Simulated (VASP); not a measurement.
Geometry relaxation of Ga₂SnSe (part 4 of 6)

Ga₂SnSe (P1, 8 atoms in the cell); Kohn-Sham DFT of a periodic cell, PBE, VASP PAW PBE potentials, recommended, no spin polarisation (VASP 6.6.1); cutoff 520 eV, 7×7×2 k-mesh, Gaussian smearing of 0.15 eV. The structure was built on a prototype by a generator; it need not be a known phase.

Geometry of the input (Å; fractional positions):
```
3.8368  0.0077  -0.0598
-1.9118  3.4312  0.0185
-0.2482  -0.0545  16.9276
Ga 0.0448  0.0425  0.0786
Ga 0.0017  0.0300  0.9302
Ga 0.3226  0.6620  0.4607
Ga 0.7003  0.3727  0.5390
Sn 0.3320  0.6536  0.6510
Sn 0.6051  0.2758  0.3532
Se 0.2891  0.6762  0.1423
Se 0.6567  0.2801  0.8500
```

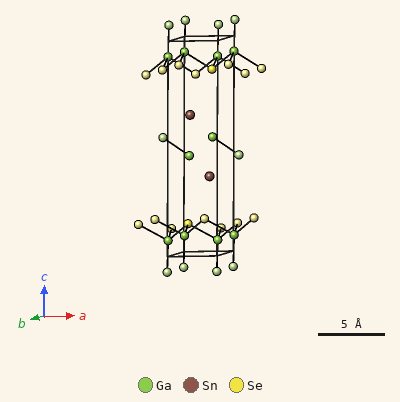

Fig. 1: The geometry at step 1, counting from 0 (ball-and-stick view of the cell of the calculation, seen at an oblique angle; neighbours outside the cell are drawn fainter).

## Parts of OUTCAR, continued
```
 -----------------------------------------------------------------------------------
    total drift:                               -0.001867      0.030543      0.019613

  FREE ENERGIE OF THE ION-ELECTRON SYSTEM (eV)
  ---------------------------------------------------
  free  energy   TOTEN  =       -28.0026617094 eV

  energy  without entropy=      -27.9783870173  energy(sigma->0) =      -27.99052436

--------------------------------------- Ionic step       49  -------------------------------------------

 number of electron      91.9999965 magnetization

------------------------ aborting loop because EDIFF is reached ----------------------------------------

  FORCE on cell =-STRESS in cart. coord.  units (eV):
  Direction    XX          YY          ZZ          XY          YZ          ZX
  --------------------------------------------------------------------------------------
  -------------------------------------------------------------------------------------
  Total        0.1089143      0.0759651      0.1809336      0.0136745      0.0057156     -0.0280796
  in kB        0.7912622      0.5518862      1.3144823      0.0993455      0.0415241     -0.2039983
  external PRESSURE =       0.8858769 kB  Pullay stress =       0.0000000 kB

 VOLUME and BASIS-vectors are now :
 -----------------------------------------------------------------------------
  energy-cutoff  :      520.00
  volume of cell :      220.53
      direct lattice vectors                 reciprocal lattice vectors
     3.945480179 -0.004319638 -0.010693466     0.253620436  0.146572672  0.001988434
    -1.978651537  3.424157818 -0.030927011     0.000328913  0.292262453  0.003296744
    -0.021597302 -0.184248745 16.336148608     0.000166640  0.000649246  0.061221482

 POSITION                                       TOTAL-FORCE (eV/Angst)
 -----------------------------------------------------------------------------------
     -0.03085      0.04251      1.23880        -0.001699     -0.001072      0.004252
      1.93470      3.24158     15.06748        -0.019400      0.022178     -0.029168
     -0.03999      2.14911      7.52300        -0.002491     -0.003579     -0.005483
      1.94316      1.02650      8.80665        -0.002065      0.005788     -0.002457
     -0.01935      2.19444     10.48684        -0.003735     -0.006338      0.002896
      1.91856      0.97713      5.83936         0.007761      0.010778     -0.001213
     -0.03123      2.33503      2.32356         0.003429     -0.024306      0.008288
      1.93167      0.95088     13.97461         0.018199     -0.003449      0.022883
 -----------------------------------------------------------------------------------
    total drift:                                0.008864      0.028445      0.015941

  FREE ENERGIE OF THE ION-ELECTRON SYSTEM (eV)
  ---------------------------------------------------
  free  energy   TOTEN  =       -28.0028415638 eV

  energy  without entropy=      -27.9785482672  energy(sigma->0) =      -27.99069492

--------------------------------------- Ionic step       50  -------------------------------------------

 number of electron      91.9999963 magnetization

 Free energy of the ion-electron system (eV)
  ---------------------------------------------------
  ext. energy  EPLUGINS =         0.00000000
  ---------------------------------------------------
  free energy    TOTEN  =       -28.00295830 eV

  energy without entropy =      -27.97862846  energy(sigma->0) =      -27.99079338

 E-fermi :   4.1693     XC(G=0):  -9.0985

 val. band max:        4.1222775676   @ k =   0.0000   0.0000   0.0000
 cond. band min:       4.2072772318   @ k =  -0.4286   0.1429   0.5000
 fundamental gap:      0.0849996643
 Fermi energy:         4.1692636631

 k-point     1 :       0.0000    0.0000    0.0000
  band No.  band energies     occupation
      1     -17.1766      2.00000
      2     -17.1754      2.00000
      3     -17.1752      2.00000
      4     -17.1743      2.00000
      5     -17.1507      2.00000
      6     -17.1497      2.00000
      7     -17.1406      2.00000
      8     -17.1394      2.00000
      9     -17.1393      2.00000
     10     -17.1385      2.00000
     11     -11.7230      2.00000
     12     -11.5970      2.00000
     13     -11.5965      2.00000
     14     -11.5747      2.00000
     15     -11.5736      2.00000
     16     -11.5330      2.00000
     17     -11.5322      2.00000
     18     -11.4114      2.00000
     19     -11.4104      2.00000
     20     -11.3856      2.00000
     21     -10.8274      2.00000
     22     -10.8233      2.00000
     23     -10.7294      2.00000
     24     -10.7284      2.00000
     25     -10.7010      2.00000
     26     -10.5211      2.00000
     27     -10.4835      2.00000
     28     -10.4818      2.00000
     29     -10.4056      2.00000
     30     -10.4008      2.00000
     31     -10.3114      2.00000
     32     -10.1230      2.00000
     33      -6.5508      2.00000
     34      -4.5971      2.00000
     35      -3.1319      2.00000
     36      -1.4902      2.00000
     37      -0.4956      2.00000
     38       1.7667      2.00000
     39       1.7798      2.00000
     40       1.8605      2.00000
     41       1.8730      2.00000
     42       2.1062      2.00000
     43       2.6247      2.00000
     44       4.1223      1.34223
     45       5.0584      0.00000
     46       5.3016      0.00000
     47       5.3372      0.00000
     48       6.1054      0.00000
     49       6.3649      0.00000
     50       6.9448      0.00000
     51       6.9723      0.00000
     52       7.3613      0.00000
     53       7.4048      0.00000
     54       8.2776      0.00000
     55       8.3220      0.00000

 k-point     2 :       0.1429   -0.0000    0.0000
  band No.  band energies     occupation
      1     -17.1774      2.00000
      2     -17.1762      2.00000
      3     -17.1698      2.00000
      4     -17.1689      2.00000
      5     -17.1472      2.00000
      6     -17.1463      2.00000
      7     -17.1420      2.00000
      8     -17.1411      2.00000
      9     -17.1404      2.00000
     10     -17.1393      2.00000
     11     -11.7215      2.00000
     12     -11.6247      2.00000
     13     -11.6029      2.00000
     14     -11.5966      2.00000
     15     -11.5681      2.00000
     16     -11.5375      2.00000
     17     -11.5281      2.00000
     18     -11.4336      2.00000
     19     -11.4114      2.00000
     20     -11.3546      2.00000
     21     -10.8202      2.00000
     22     -10.8163      2.00000
     23     -10.7329      2.00000
     24     -10.7135      2.00000
     25     -10.6922      2.00000
     26     -10.5273      2.00000
     27     -10.4926      2.00000
     28     -10.4889      2.00000
     29     -10.4187      2.00000
     30     -10.4057      2.00000
     31     -10.1365      2.00000
     32      -9.9635      2.00000
     33      -6.2930      2.00000
     34      -4.3458      2.00000
     35      -3.0947      2.00000
     36      -1.3009      2.00000
     37      -0.6572      2.00000
     38       0.7091      2.00000
     39       0.8232      2.00000
     40       1.4856      2.00000
     41       1.6406      2.00000
     42       2.3718      2.00000
     43       2.7816      2.00000
     44       3.2175      2.00000
     45       4.6932      0.00000
     46       4.8950      0.00000
     47       5.2633      0.00000
     48       5.8556      0.00000
     49       6.0043      0.00000
     50       6.7900      0.00000
     51       6.9089      0.00000
     52       7.1629      0.00000
     53       7.2991      0.00000
     54       7.9181      0.00000
     55       8.0433      0.00000

 k-point     3 :       0.2857   -0.0000   -0.0000
  band No.  band energies     occupation
      1     -17.1807      2.00000
      2     -17.1793      2.00000
      3     -17.1588      2.00000
      4     -17.1578      2.00000
      5     -17.1479      2.00000
      6     -17.1470      2.00000
      7     -17.1397      2.00000
      8     -17.1383      2.00000
      9     -17.1378      2.00000
     10     -17.1368      2.00000
     11     -11.7222      2.00000
     12     -11.6773      2.00000
     13     -11.6515      2.00000
     14     -11.5974      2.00000
     15     -11.5533      2.00000
     16     -11.5453      2.00000
     17     -11.5167      2.00000
     18     -11.4482      2.00000
     19     -11.4138      2.00000
     20     -11.3248      2.00000
     21     -10.8114      2.00000
     22     -10.7822      2.00000
     23     -10.7496      2.00000
     24     -10.6735      2.00000
     25     -10.6621      2.00000
     26     -10.5584      2.00000
     27     -10.5229      2.00000
     28     -10.4941      2.00000
     29     -10.4615      2.00000
     30     -10.4057      2.00000
     31      -9.7056      2.00000
     32      -9.5750      2.00000
     33      -5.5374      2.00000
     34      -3.6312      2.00000
     35      -3.2628      2.00000
     36      -1.7658      2.00000
     37      -0.8499      2.00000
     38      -0.0411      2.00000
     39       0.3528      2.00000
     40       0.5774      2.00000
     41       0.9808      2.00000
     42       1.2015      2.00000
     43       2.3139      2.00000
     44       2.8728      2.00000
     45       3.1987      2.00000
     46       3.8152      1.99916
     47       4.8087      0.00000
     48       5.6224      0.00000
     49       5.7535      0.00000
     50       5.9941      0.00000
     51       6.3127      0.00000
     52       6.6474      0.00000
     53       6.9059      0.00000
     54       7.6636      0.00000
     55       8.6073      0.00000

 k-point     4 :       0.4286   -0.0000   -0.0000
  band No.  band energies     occupation
      1     -17.1839      2.00000
      2     -17.1823      2.00000
      3     -17.1531      2.00000
      4     -17.1523      2.00000
      5     -17.1521      2.00000
      6     -17.1514      2.00000
      7     -17.1354      2.00000
      8     -17.1340      2.00000
      9     -17.1305      2.00000
     10     -17.1294      2.00000
     11     -11.7313      2.00000
     12     -11.7122      2.00000
     13     -11.6734      2.00000
     14     -11.5985      2.00000
     15     -11.5507      2.00000
     16     -11.5414      2.00000
     17     -11.5069      2.00000
     18     -11.4543      2.00000
     19     -11.4159      2.00000
     20     -11.3091      2.00000
     21     -10.8032      2.00000
     22     -10.7635      2.00000
     23     -10.7284      2.00000
     24     -10.6571      2.00000
     25     -10.6228      2.00000
     26     -10.5741      2.00000
     27     -10.5673      2.00000
     28     -10.5276      2.00000
     29     -10.4828      2.00000
     30     -10.4053      2.00000
     31      -9.2853      2.00000
     32      -9.2214      2.00000
     33      -4.4325      2.00000
     34      -3.7710      2.00000
     35      -2.8169      2.00000
     36      -2.7385      2.00000
     37      -1.4645      2.00000
     38      -0.4719      2.00000
     39       0.0077      2.00000
     40       0.5861      2.00000
     41       0.6497      2.00000
     42       0.9012      2.00000
     43       1.5362      2.00000
     44       1.8527      2.00000
     45       2.9215      2.00000
     46       3.3065      2.00000
     47       4.5953      0.00006
     48       4.7713      0.00000
     49       5.4494      0.00000
     50       5.5149      0.00000
     51       5.7056      0.00000
     52       6.3720      0.00000
     53       6.8216      0.00000
     54       7.6800      0.00000
     55       7.9622      0.00000

 k-point     5 :       0.0000    0.1429   -0.0000
  band No.  band energies     occupation
      1     -17.1762      2.00000
      2     -17.1753      2.00000
      3     -17.1713      2.00000
      4     -17.1701      2.00000
      5     -17.1478      2.00000
      6     -17.1465      2.00000
      7     -17.1427      2.00000
      8     -17.1413      2.00000
      9     -17.1391      2.00000
     10     -17.1383      2.00000
     11     -11.7215      2.00000
     12     -11.6248      2.00000
     13     -11.6031      2.00000
     14     -11.5965      2.00000
     15     -11.5678      2.00000
     16     -11.5373      2.00000
     17     -11.5281      2.00000
     18     -11.4331      2.00000
     19     -11.4118      2.00000
     20     -11.3547      2.00000
     21     -10.8238      2.00000
     22     -10.8128      2.00000
     23     -10.7344      2.00000
     24     -10.7132      2.00000
     25     -10.6911      2.00000
     26     -10.5284      2.00000
     27     -10.4937      2.00000
     28     -10.4868      2.00000
     29     -10.4227      2.00000
     30     -10.4016      2.00000
     31     -10.1375      2.00000
     32      -9.9646      2.00000
     33      -6.2940      2.00000
     34      -4.3464      2.00000
     35      -3.0955      2.00000
     36      -1.3047      2.00000
     37      -0.6577      2.00000
     38       0.6893      2.00000
     39       0.8228      2.00000
     40       1.4996      2.00000
     41       1.6532      2.00000
     42       2.3774      2.00000
     43       2.7743      2.00000
     44       3.1976      2.00000
     45       4.7213      0.00000
     46       4.9114      0.00000
     47       5.2246      0.00000
     48       5.8582      0.00000
     49       5.9797      0.00000
     50       6.8326      0.00000
     51       6.9111      0.00000
     52       7.1864      0.00000
     53       7.3099      0.00000
     54       7.9278      0.00000
     55       8.0381      0.00000

 [... the levels of 18 k-points are left out ...]

 k-point    24 :      -0.2857    0.4286    0.0000
  band No.  band energies     occupation
      1     -17.1775      2.00000
      2     -17.1762      2.00000
      3     -17.1589      2.00000
      4     -17.1580      2.00000
      5     -17.1504      2.00000
      6     -17.1492      2.00000
      7     -17.1408      2.00000
      8     -17.1395      2.00000
      9     -17.1299      2.00000
     10     -17.1290      2.00000
     11     -11.7250      2.00000
     12     -11.6962      2.00000
     13     -11.6801      2.00000
     14     -11.5937      2.00000
     15     -11.5604      2.00000
     16     -11.5363      2.00000
     17     -11.5140      2.00000
     18     -11.4461      2.00000
     19     -11.4196      2.00000
     20     -11.3128      2.00000
     21     -10.8123      2.00000
     22     -10.7504      2.00000
     23     -10.7353      2.00000
     24     -10.6830      2.00000
     25     -10.6165      2.00000
     26     -10.5928      2.00000
     27     -10.5412      2.00000
     28     -10.5115      2.00000
     29     -10.4824      2.00000
     30     -10.4045      2.00000
     31      -9.4021      2.00000
     32      -9.3125      2.00000
     33      -4.8278      2.00000
     34      -3.5525      2.00000
     35      -3.0193      2.00000
     36      -2.3546      2.00000
     37      -0.7539      2.00000
     38      -0.5141      2.00000
     39      -0.0140      2.00000
     40       0.1916      2.00000
     41       0.3924      2.00000
     42       0.8884      2.00000
     43       1.8534      2.00000
     44       2.1640      2.00000
     45       2.3975      2.00000
     46       3.1806      2.00000
     47       4.2697      0.34388
     48       5.3486      0.00000
     49       5.6257      0.00000
     50       5.9505      0.00000
     51       6.7268      0.00000
     52       6.8052      0.00000
     53       7.1037      0.00000
     54       7.2823      0.00000
     55       8.1175      0.00000

 [... further k-points ...]

------------------------ aborting loop because EDIFF is reached ----------------------------------------

  FORCE on cell =-STRESS in cart. coord.  units (eV):
  Direction    XX          YY          ZZ          XY          YZ          ZX
  --------------------------------------------------------------------------------------
  -------------------------------------------------------------------------------------
  Total        0.0961891      0.0954452      0.0450306      0.0053066      0.0096335     -0.0165140
  in kB        0.6993363      0.6939275      0.3273917      0.0385816      0.0700398     -0.1200640
  external PRESSURE =       0.5735518 kB  Pullay stress =       0.0000000 kB

 VOLUME and BASIS-vectors are now :
 -----------------------------------------------------------------------------
  energy-cutoff  :      520.00
  volume of cell :      220.37
      direct lattice vectors                 reciprocal lattice vectors
     3.943888692 -0.004065070 -0.010890334     0.253713507  0.146641666  0.001994829
    -1.977632657  3.422038124 -0.030705898     0.000310488  0.292432421  0.003284780
    -0.022404272 -0.183517462 16.340034355     0.000169679  0.000647268  0.061206884

 POSITION                                       TOTAL-FORCE (eV/Angst)
 -----------------------------------------------------------------------------------
     -0.03064      0.04257      1.23985        -0.001353     -0.009437     -0.027686
      1.93247      3.24135     15.06908        -0.014757      0.014601      0.019672
     -0.03997      2.14829      7.52442        -0.002979     -0.004407     -0.005437
      1.94167      1.02638      8.80863         0.000172      0.006547     -0.005123
     -0.02009      2.19302     10.48967        -0.001172     -0.004883     -0.002110
      1.91793      0.97736      5.84090         0.006319      0.010508     -0.003321
     -0.03078      2.33265      2.32386         0.001021     -0.011456      0.022992
      1.93062      0.95103     13.97955         0.012749     -0.001473      0.001013
 -----------------------------------------------------------------------------------
    total drift:                                0.013057      0.030522      0.013539

  FREE ENERGIE OF THE ION-ELECTRON SYSTEM (eV)
  ---------------------------------------------------
  free  energy   TOTEN  =       -28.0029582963 eV

  energy  without entropy=      -27.9786284633  energy(sigma->0) =      -27.99079338

 reached required accuracy - stopping structural energy minimisation
```

## CONTCAR
```
Ga2SnSe
   1.00000000000000
     3.9438886920236103   -0.0040650701601045   -0.0108903344427977
    -1.9776326565733111    3.4220381244628166   -0.0307058984482734
    -0.0224042722496225   -0.1835174615786933   16.3400343547898643
  Ga              Sn              Se
     4     2     2
Direct
     0.0009417202148037    0.0165128088471586    0.0759096459102016
     0.9956691782736348    0.9979733092057029    0.9247573230312658
     0.3198978045083639    0.6529319872272396    0.4619302718473380
     0.6607097102101478    0.3296832460061492    0.5401426416741324
     0.3374169802761915    0.6757609368575627    0.6434561840624669
     0.6415785756141278    0.3055945420540473    0.3584616217652328
     0.3388912870628000    0.6897667215192255    0.1437410434090401
     0.6571726238399279    0.3246323182829139    0.8565877983003183

  0.00000000E+00  0.00000000E+00  0.00000000E+00
  0.00000000E+00  0.00000000E+00  0.00000000E+00
  0.00000000E+00  0.00000000E+00  0.00000000E+00
  0.00000000E+00  0.00000000E+00  0.00000000E+00
  0.00000000E+00  0.00000000E+00  0.00000000E+00
  0.00000000E+00  0.00000000E+00  0.00000000E+00
  0.00000000E+00  0.00000000E+00  0.00000000E+00
  0.00000000E+00  0.00000000E+00  0.00000000E+00
```

## Trajectory as extended XYZ (Å, eV, eV/Å), 50 frames, from step=0 to step=49
```
8
Lattice="3.8368 0.0077 -0.0598 -1.9118 3.4312 0.0185 -0.2482 -0.0545 16.9276" Properties=species:S:1:pos:R:3:forces:R:3 step=0 energy=-27.20762
Ga    0.0711    0.1418    1.3292   -1.2723  -0.0061  -0.9871
Ga   -0.2819    0.0524   15.7468    0.6537  -0.4823  -0.5830
Ga   -0.1423    2.2488    7.7909    0.1288   0.2262  -0.1068
Ga    1.8406    1.2547    9.0883   -0.3498  -0.6807   0.1940
Sn   -0.1371    2.2096   11.0115    0.1327   0.2764  -0.5039
Sn    1.7068    0.9318    5.9475    0.0626   0.1707   0.4533
Se   -0.2186    2.3145    2.4048    1.4100  -0.0810   0.8192
Se    1.7732    0.9199   14.3544   -0.7658   0.5768   0.7143
8
Lattice="3.8840 -0.0266 0.0058 -1.9666 3.4527 -0.0434 0.0336 -0.1972 16.5736" Properties=species:S:1:pos:R:3:forces:R:3 step=1 energy=-27.65916
Ga    0.0301    0.1306    1.2540   -0.4031  -0.6021   0.2169
Ga    0.0104   -0.1032   15.3890    0.1493  -0.4796  -0.8307
Ga   -0.0275    2.1971    7.6031    0.2108   0.0779   0.0330
Ga    1.9885    1.1290    8.9296   -0.3571  -0.5455   0.1022
Sn    0.0321    2.1329   10.7387    0.0627   0.2623  -0.4587
Sn    1.8231    0.8746    5.8666    0.0778   0.1898   0.3087
Se   -0.1324    2.2940    2.3714    0.4305   0.5624   0.0120
Se    1.9913    0.8099   14.1122   -0.1709   0.5348   0.6165
```

(Continued in part 5 of 6.)

Time and hardware: the PBE cell relaxation behind this (8 atoms in its input) took 30 min of wall time on 8 MPI ranks of Intel Xeon Platinum 8259CL (Skylake/Cascade Lake). Command: `mpirun -np 8 vasp_std > vasp.out`. The host was shared with other jobs, which can slow a run.

Follow-up:

There is a warning in the output of the VASP run above:

```
You have a (more or less) 'small supercell' and for smaller cells
it is recommended to use the reciprocal-space projection scheme!
The real-space optimization is not efficient for small cells and it
is also less accurate ...
Therefore, set LREAL=.FALSE. in the INCAR file.
```

LREAL = Auto evaluates the projectors on a real-space grid. That approximation is meant to save time in large cells, and LREAL = .FALSE. avoids its error.

So the calculation was run again with this line in the INCAR, all else as before:

```
LREAL = .FALSE.
```

The warning no longer appears.

|  | first run | second run |
| --- | --- | --- |
| energy per atom, σ → 0 (eV) | -3.4988 | -3.4983 |
| relaxed volume per atom (Å³) | 27.55 | 27.39 |

The relaxed cell differs a little between the runs, which may also reflect where each relaxation stopped.

Both runs used VASP 6.6.1, the later one in a build with local bug fixes that don't change this comparison. The second took 52 min on one core of an Intel Xeon 6975P-C, on a shared host.
